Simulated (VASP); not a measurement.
# Geometry relaxation of AlN (part 2 of 3)

Continued. System: AlN (F-43m, 2 atoms in the cell). Method: Kohn-Sham DFT of a periodic cell, PBE, VASP PAW PBE potentials, recommended, no spin polarisation (VASP 6.6.1); cutoff 250 eV, 12×12×12 k-mesh, Gaussian smearing of 0.02 eV. The structure derives from a Materials Project entry.

Geometry of the input (Å; fractional positions):
```
0.0000  2.1840  2.1840
2.1840  0.0000  2.1840
2.1840  2.1840  0.0000
Al 0.0000  0.0000  0.0000
N  0.7500  0.7500  0.7500
```

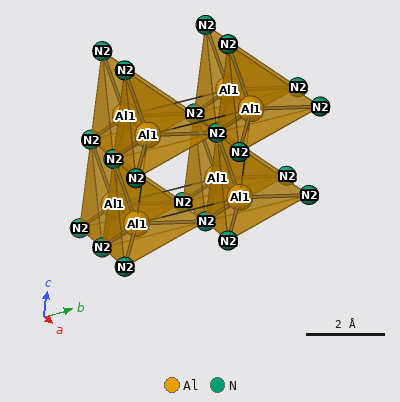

Figure 1. The geometry at step 2, counting from 0 (polyhedral view of the cell of the calculation, seen slightly off an axis; polyhedra are completed across the faces of the cell; atoms are numbered from 1 in the order of the input).

## Parts of OUTCAR, continued
```
 -----------------------------------------------------------------------------
  energy-cutoff  :      250.00
  volume of cell :       20.83
      direct lattice vectors                 reciprocal lattice vectors
     0.000000000  2.183993560  2.183993560    -0.228938404  0.228938404  0.228938404
     2.183993560  0.000000000  2.183993560     0.228938404 -0.228938404  0.228938404
     2.183993560  2.183993560  0.000000000     0.228938404  0.228938404 -0.228938404

 POSITION                                       TOTAL-FORCE (eV/Angst)
 -----------------------------------------------------------------------------------
      0.00000      0.00000      0.00000        -0.000000     -0.000000     -0.000000
      3.27599      3.27599      3.27599         0.000000      0.000000      0.000000
 -----------------------------------------------------------------------------------
    total drift:                                0.000009      0.000009      0.000009

  FREE ENERGIE OF THE ION-ELECTRON SYSTEM (eV)
  ---------------------------------------------------
  free  energy   TOTEN  =       -14.8326473849 eV

  energy  without entropy=      -14.8326473849  energy(sigma->0) =      -14.83264738

--------------------------------------- Ionic step        2  -------------------------------------------

 number of electron       8.0000004 magnetization

 E-fermi :  10.1761     XC(G=0): -12.6031

 val. band max:        9.9780394595   @ k =  -0.0833   0.0833   0.0000
 cond. band min:      13.3156917078   @ k =   0.5000   0.5000   0.0000
 fundamental gap:      3.3376522483
 Fermi energy:        10.1761289521

 k-point     1 :       0.0000    0.0000    0.0000
  band No.  band energies     occupation
      1      -7.4781      2.00000
      2       9.9638      2.00000
      3       9.9638      2.00000
      4       9.9638      2.00000
      5      17.6154      0.00000
      6      26.4486      0.00000
      7      26.4486      0.00000
      8      26.4486      0.00000

 k-point     2 :       0.0833    0.0000    0.0000
  band No.  band energies     occupation
      1      -7.3289      2.00000
      2       9.3252      2.00000
      3       9.9236      2.00000
      4       9.9236      2.00000
      5      18.0507      0.00000
      6      26.1320      0.00000
      7      26.5795      0.00000
      8      26.5795      0.00000

 k-point     3 :       0.1667    0.0000    0.0000
  band No.  band energies     occupation
      1      -6.8916      2.00000
      2       7.8549      2.00000
      3       9.8323      2.00000
      4       9.8323      2.00000
      5      18.9470      0.00000
      6      25.3659      0.00000
      7      26.3460      0.00000
      8      26.3460      0.00000

 k-point     4 :       0.2500    0.0000    0.0000
  band No.  band energies     occupation
      1      -6.2057      2.00000
      2       6.0261      2.00000
      3       9.6927      2.00000
      4       9.6927      2.00000
      5      19.7131      0.00000
      6      24.4145      0.00000
      7      25.2743      0.00000
      8      25.2743      0.00000

 k-point     5 :       0.3333    0.0000    0.0000
  band No.  band energies     occupation
      1      -5.3582      2.00000
      2       4.2964      2.00000
      3       9.5828      2.00000
      4       9.5828      2.00000
      5      20.2543      0.00000
      6      23.5076      0.00000
      7      24.2928      0.00000
      8      24.2928      0.00000

 [... the levels of 18 k-points are left out ...]

 k-point    24 :      -0.4167    0.1667    0.0000
  band No.  band energies     occupation
      1      -3.9092      2.00000
      2       2.9892      2.00000
      3       7.8290      2.00000
      4       9.1804      2.00000
      5      19.0692      0.00000
      6      22.0804      0.00000
      7      24.5978      0.00000
      8      26.4225      0.00000

 [... further k-points ...]

------------------------ aborting loop because EDIFF is reached ----------------------------------------

  FORCE on cell =-STRESS in cart. coord.  units (eV):
  Direction    XX          YY          ZZ          XY          YZ          ZX
  --------------------------------------------------------------------------------------
  -------------------------------------------------------------------------------------
  Total       11.8091042     11.8091042     11.8091042      0.0000000     -0.0000000      0.0000000
  in kB     1298.5222008   1298.5222008   1298.5222008      0.0000000     -0.0000000      0.0000000
  external PRESSURE =    1298.5222008 kB  Pullay stress =       0.0000000 kB

 VOLUME and BASIS-vectors are now :
 -----------------------------------------------------------------------------
  energy-cutoff  :      250.00
  volume of cell :       14.57
      direct lattice vectors                 reciprocal lattice vectors
     0.000000000  1.938575503  1.938575503    -0.257921344  0.257921344  0.257921344
     1.938575503  0.000000000  1.938575503     0.257921344 -0.257921344  0.257921344
     1.938575503  1.938575503  0.000000000     0.257921344  0.257921344 -0.257921344

 POSITION                                       TOTAL-FORCE (eV/Angst)
 -----------------------------------------------------------------------------------
      3.87715      3.87715      3.87715        -0.000000      0.000000     -0.000000
      2.90786      2.90786      2.90786         0.000000     -0.000000      0.000000
 -----------------------------------------------------------------------------------
    total drift:                               -0.000000     -0.000000      0.000001

  FREE ENERGIE OF THE ION-ELECTRON SYSTEM (eV)
  ---------------------------------------------------
  free  energy   TOTEN  =       -13.7507130875 eV

  energy  without entropy=      -13.7507130875  energy(sigma->0) =      -13.75071309

--------------------------------------- Ionic step        3  -------------------------------------------

 number of electron       8.0000006 magnetization

------------------------ aborting loop because EDIFF is reached ----------------------------------------

  FORCE on cell =-STRESS in cart. coord.  units (eV):
  Direction    XX          YY          ZZ          XY          YZ          ZX
  --------------------------------------------------------------------------------------
  -------------------------------------------------------------------------------------
  Total       -0.4077844     -0.4077844     -0.4077844     -0.0000000      0.0000000     -0.0000000
  in kB      -34.8961142    -34.8961142    -34.8961142     -0.0000000      0.0000000     -0.0000000
  external PRESSURE =     -34.8961142 kB  Pullay stress =       0.0000000 kB

 VOLUME and BASIS-vectors are now :
 -----------------------------------------------------------------------------
  energy-cutoff  :      250.00
  volume of cell :       18.72
      direct lattice vectors                 reciprocal lattice vectors
     0.000000000  2.107550788  2.107550788    -0.237242207  0.237242207  0.237242207
     2.107550788  0.000000000  2.107550788     0.237242207 -0.237242207  0.237242207
     2.107550788  2.107550788  0.000000000     0.237242207  0.237242207 -0.237242207

 POSITION                                       TOTAL-FORCE (eV/Angst)
 -----------------------------------------------------------------------------------
      0.00000      0.00000      0.00000        -0.000000     -0.000000     -0.000000
      3.16133      3.16133      3.16133         0.000000      0.000000      0.000000
 -----------------------------------------------------------------------------------
    total drift:                                0.000004      0.000004      0.000004

  FREE ENERGIE OF THE ION-ELECTRON SYSTEM (eV)
  ---------------------------------------------------
  free  energy   TOTEN  =       -15.1080208061 eV

  energy  without entropy=      -15.1080208061  energy(sigma->0) =      -15.10802081

--------------------------------------- Ionic step        4  -------------------------------------------

 number of electron       8.0000006 magnetization

------------------------ aborting loop because EDIFF is reached ----------------------------------------

  FORCE on cell =-STRESS in cart. coord.  units (eV):
  Direction    XX          YY          ZZ          XY          YZ          ZX
  --------------------------------------------------------------------------------------
  -------------------------------------------------------------------------------------
  Total       -0.0667188     -0.0667188     -0.0667188     -0.0000000      0.0000000     -0.0000000
  in kB       -5.7555369     -5.7555369     -5.7555369     -0.0000000      0.0000000     -0.0000000
  external PRESSURE =      -5.7555369 kB  Pullay stress =       0.0000000 kB

 VOLUME and BASIS-vectors are now :
 -----------------------------------------------------------------------------
  energy-cutoff  :      250.00
  volume of cell :       18.57
      direct lattice vectors                 reciprocal lattice vectors
     0.000000000  2.101910605  2.101910605    -0.237878813  0.237878813  0.237878813
     2.101910605  0.000000000  2.101910605     0.237878813 -0.237878813  0.237878813
     2.101910605  2.101910605  0.000000000     0.237878813  0.237878813 -0.237878813

 POSITION                                       TOTAL-FORCE (eV/Angst)
 -----------------------------------------------------------------------------------
      4.20382      4.20382      4.20382        -0.000000      0.000000      0.000000
      3.15287      3.15287      3.15287         0.000000     -0.000000     -0.000000
 -----------------------------------------------------------------------------------
    total drift:                                0.000004      0.000004      0.000003

  FREE ENERGIE OF THE ION-ELECTRON SYSTEM (eV)
  ---------------------------------------------------
  free  energy   TOTEN  =       -15.1099365832 eV

  energy  without entropy=      -15.1099365832  energy(sigma->0) =      -15.10993658

--------------------------------------- Ionic step        5  -------------------------------------------

 number of electron       8.0000005 magnetization

------------------------ aborting loop because EDIFF is reached ----------------------------------------

  FORCE on cell =-STRESS in cart. coord.  units (eV):
  Direction    XX          YY          ZZ          XY          YZ          ZX
  --------------------------------------------------------------------------------------
  -------------------------------------------------------------------------------------
  Total        0.0330363      0.0330363      0.0330363      0.0000000      0.0000000     -0.0000000
  in kB        2.8565866      2.8565866      2.8565866      0.0000000      0.0000000     -0.0000000
  external PRESSURE =       2.8565866 kB  Pullay stress =       0.0000000 kB

 VOLUME and BASIS-vectors are now :
 -----------------------------------------------------------------------------
  energy-cutoff  :      250.00
  volume of cell :       18.53
      direct lattice vectors                 reciprocal lattice vectors
     0.000000000  2.100268945  2.100268945    -0.238064749  0.238064749  0.238064749
     2.100268945  0.000000000  2.100268945     0.238064749 -0.238064749  0.238064749
     2.100268945  2.100268945  0.000000000     0.238064749  0.238064749 -0.238064749

 POSITION                                       TOTAL-FORCE (eV/Angst)
 -----------------------------------------------------------------------------------
      0.00000      0.00000      0.00000         0.000000     -0.000000      0.000000
      3.15040      3.15040      3.15040        -0.000000      0.000000     -0.000000
 -----------------------------------------------------------------------------------
    total drift:                                0.000004      0.000004      0.000003

  FREE ENERGIE OF THE ION-ELECTRON SYSTEM (eV)
  ---------------------------------------------------
  free  energy   TOTEN  =       -15.1099780959 eV

  energy  without entropy=      -15.1099780959  energy(sigma->0) =      -15.10997810

--------------------------------------- Ionic step        6  -------------------------------------------

 number of electron       8.0000006 magnetization

------------------------ aborting loop because EDIFF is reached ----------------------------------------

  FORCE on cell =-STRESS in cart. coord.  units (eV):
  Direction    XX          YY          ZZ          XY          YZ          ZX
  --------------------------------------------------------------------------------------
  -------------------------------------------------------------------------------------
  Total       -0.0554812     -0.0554812     -0.0554812     -0.0000000      0.0000000     -0.0000000
  in kB       -4.7874085     -4.7874085     -4.7874085     -0.0000000      0.0000000     -0.0000000
  external PRESSURE =      -4.7874085 kB  Pullay stress =       0.0000000 kB

 VOLUME and BASIS-vectors are now :
 -----------------------------------------------------------------------------
  energy-cutoff  :      250.00
  volume of cell :       18.57
      direct lattice vectors                 reciprocal lattice vectors
     0.000000000  2.101722068  2.101722068    -0.237900152  0.237900152  0.237900152
     2.101722068  0.000000000  2.101722068     0.237900152 -0.237900152  0.237900152
     2.101722068  2.101722068  0.000000000     0.237900152  0.237900152 -0.237900152

 POSITION                                       TOTAL-FORCE (eV/Angst)
 -----------------------------------------------------------------------------------
      2.10172      4.20344      2.10172         0.000000      0.000000      0.000000
      3.15258      3.15258      3.15258        -0.000000     -0.000000     -0.000000
 -----------------------------------------------------------------------------------
    total drift:                                0.000004      0.000004      0.000003

  FREE ENERGIE OF THE ION-ELECTRON SYSTEM (eV)
  ---------------------------------------------------
  free  energy   TOTEN  =       -15.1099532639 eV

  energy  without entropy=      -15.1099532639  energy(sigma->0) =      -15.10995326

--------------------------------------- Ionic step        7  -------------------------------------------

 number of electron       8.0000006 magnetization

 Free energy of the ion-electron system (eV)
  ---------------------------------------------------
  ext. energy  EPLUGINS =         0.00000000
  ---------------------------------------------------
  free energy    TOTEN  =       -15.10999018 eV

  energy without entropy =      -15.10999018  energy(sigma->0) =      -15.10999018

 E-fermi :   7.4368     XC(G=0): -11.4608

 val. band max:        7.2734318280   @ k =   0.0000   0.0000   0.0000
 cond. band min:      10.5200725820   @ k =   0.5000   0.5000   0.0000
 fundamental gap:      3.2466407540
 Fermi energy:         7.4368253819

 k-point     1 :       0.0000    0.0000    0.0000
  band No.  band energies     occupation
      1      -8.6957      2.00000
      2       7.2734      2.00000
      3       7.2734      2.00000
      4       7.2734      2.00000
      5      12.2644      0.00000
      6      20.9135      0.00000
      7      20.9135      0.00000
      8      20.9135      0.00000

 k-point     2 :       0.0833    0.0000    0.0000
  band No.  band energies     occupation
      1      -8.5813      2.00000
      2       6.6208      2.00000
      3       7.2273      2.00000
      4       7.2273      2.00000
      5      12.7601      0.00000
      6      20.6401      0.00000
      7      21.0310      0.00000
      8      21.0310      0.00000

 k-point     3 :       0.1667    0.0000    0.0000
  band No.  band energies     occupation
      1      -8.2476      2.00000
      2       5.2705      2.00000
      3       7.1333      2.00000
      4       7.1333      2.00000
      5      13.7338      0.00000
      6      20.0063      0.00000
      7      21.0595      0.00000
      8      21.0595      0.00000

 k-point     4 :       0.2500    0.0000    0.0000
  band No.  band energies     occupation
      1      -7.7332      2.00000
      2       3.6484      2.00000
      3       6.9735      2.00000
      4       6.9736      2.00000
      5      14.5538      0.00000
      6      19.2478      0.00000
      7      20.4726      0.00000
      8      20.4726      0.00000

 k-point     5 :       0.3333    0.0000    0.0000
  band No.  band energies     occupation
      1      -7.1180      2.00000
      2       2.2464      2.00000
      3       6.8657      2.00000
      4       6.8657      2.00000
      5      15.1368      0.00000
      6      18.6119      0.00000
      7      19.7413      0.00000
      8      19.7413      0.00000

 [... the levels of 18 k-points are left out ...]

 k-point    24 :      -0.4167    0.1667    0.0000
  band No.  band energies     occupation
      1      -6.1265      2.00000
      2       1.3010      2.00000
      3       5.2977      2.00000
      4       6.4968      2.00000
      5      15.3232      0.00000
      6      17.0046      0.00000
      7      20.0584      0.00000
      8      20.7233      0.00000

 [... further k-points ...]

------------------------ aborting loop because EDIFF is reached ----------------------------------------

  FORCE on cell =-STRESS in cart. coord.  units (eV):
  Direction    XX          YY          ZZ          XY          YZ          ZX
  --------------------------------------------------------------------------------------
  -------------------------------------------------------------------------------------
  Total        0.0007397      0.0007397      0.0007397     -0.0000000     -0.0000000      0.0000000
  in kB        0.0639150      0.0639150      0.0639150     -0.0000000     -0.0000000      0.0000000
  external PRESSURE =       0.0639150 kB  Pullay stress =       0.0000000 kB

 VOLUME and BASIS-vectors are now :
 -----------------------------------------------------------------------------
  energy-cutoff  :      250.00
  volume of cell :       18.54
      direct lattice vectors                 reciprocal lattice vectors
     0.000000000  2.100794423  2.100794423    -0.238005202  0.238005202  0.238005202
     2.100794423  0.000000000  2.100794423     0.238005202 -0.238005202  0.238005202
     2.100794423  2.100794423  0.000000000     0.238005202  0.238005202 -0.238005202

 POSITION                                       TOTAL-FORCE (eV/Angst)
 -----------------------------------------------------------------------------------
      0.00000      0.00000      0.00000         0.000000      0.000000      0.000000
      3.15119      3.15119      3.15119        -0.000000     -0.000000     -0.000000
 -----------------------------------------------------------------------------------
    total drift:                                0.000004      0.000004      0.000003

  FREE ENERGIE OF THE ION-ELECTRON SYSTEM (eV)
  ---------------------------------------------------
  free  energy   TOTEN  =       -15.1099901818 eV

  energy  without entropy=      -15.1099901818  energy(sigma->0) =      -15.10999018

 reached required accuracy - stopping structural energy minimisation
```

## CONTCAR
```
AlN
   1.00000000000000
     0.0000000000000000    2.1007944230618141    2.1007944230618141
     2.1007944230618141    0.0000000000000000    2.1007944230618141
     2.1007944230618141    2.1007944230618141    0.0000000000000000
  Al              N
     1     1
Direct
     0.0000000000000000    0.0000000000000000    0.0000000000000000
     0.7500000000000000    0.7500000000000000    0.7500000000000000

  0.00000000E+00  0.00000000E+00  0.00000000E+00
  0.00000000E+00  0.00000000E+00  0.00000000E+00
```

## Trajectory as extended XYZ (Å, eV, eV/Å), 7 frames, from step=0 to step=6
```
2
Lattice="0.0000 2.1840 2.1840 2.1840 0.0000 2.1840 2.1840 2.1840 0.0000" Properties=species:S:1:pos:R:3:forces:R:3 step=0 energy=-14.83265
Al    0.0000    0.0000    0.0000    0.0000   0.0000   0.0000
N     3.2760    3.2760    3.2760    0.0000   0.0000   0.0000
2
Lattice="0.0000 1.9386 1.9386 1.9386 0.0000 1.9386 1.9386 1.9386 0.0000" Properties=species:S:1:pos:R:3:forces:R:3 step=1 energy=-13.75071
Al    3.8772    3.8772    3.8772    0.0000   0.0000   0.0000
N     2.9079    2.9079    2.9079    0.0000   0.0000   0.0000
2
Lattice="0.0000 2.1076 2.1076 2.1076 0.0000 2.1076 2.1076 2.1076 0.0000" Properties=species:S:1:pos:R:3:forces:R:3 step=2 energy=-15.10802
Al    0.0000    0.0000    0.0000    0.0000   0.0000   0.0000
N     3.1613    3.1613    3.1613    0.0000   0.0000   0.0000
2
Lattice="0.0000 2.1019 2.1019 2.1019 0.0000 2.1019 2.1019 2.1019 0.0000" Properties=species:S:1:pos:R:3:forces:R:3 step=3 energy=-15.10994
Al    4.2038    4.2038    4.2038    0.0000   0.0000   0.0000
N     3.1529    3.1529    3.1529    0.0000   0.0000   0.0000
```

(Continued in part 3 of 3.)

The PBE cell relaxation behind this (2 atoms in its input) took 6 s of wall time on one MPI rank of Intel Xeon 6975P-C (Granite Rapids). Command: `mpirun -np 1 vasp_std > vasp.out`. The host was shared, so the time is rough.

Follow-up:

A setting needs another look in the VASP run above. ENCUT = 250 eV lies below the default cutoff (ENMAX) of the N potential. An incomplete basis shows most in the stress, where it acts as a false pressure (Pulay stress), and so also in a relaxed cell. The usual choice for stresses is about 1.3 times the largest ENMAX.

So the calculation was run again with this line in the INCAR, all else as before:

```
ENCUT = 520
```

|  | first run | second run |
| --- | --- | --- |
| relaxed volume per atom (Å³) | 9.27 | 10.66 |
| relaxed length of the first cell vector (Å) | 2.971 | 3.112 |
| gap on the k mesh (eV) | 3.25 | 3.31 |

With the change the relaxed volume per atom grows by 1.39 Å³ (15 %) and the gap rises by 0.06 eV. As far as this setting goes, the second run's values are the better ones. The other settings and the input cell are as before, and weren't tested.

Both runs used VASP 6.6.1, the later one in a build with local bug fixes that don't change this comparison. The second took 17 s on one core of an Intel Xeon Platinum 8375C, on a shared host.
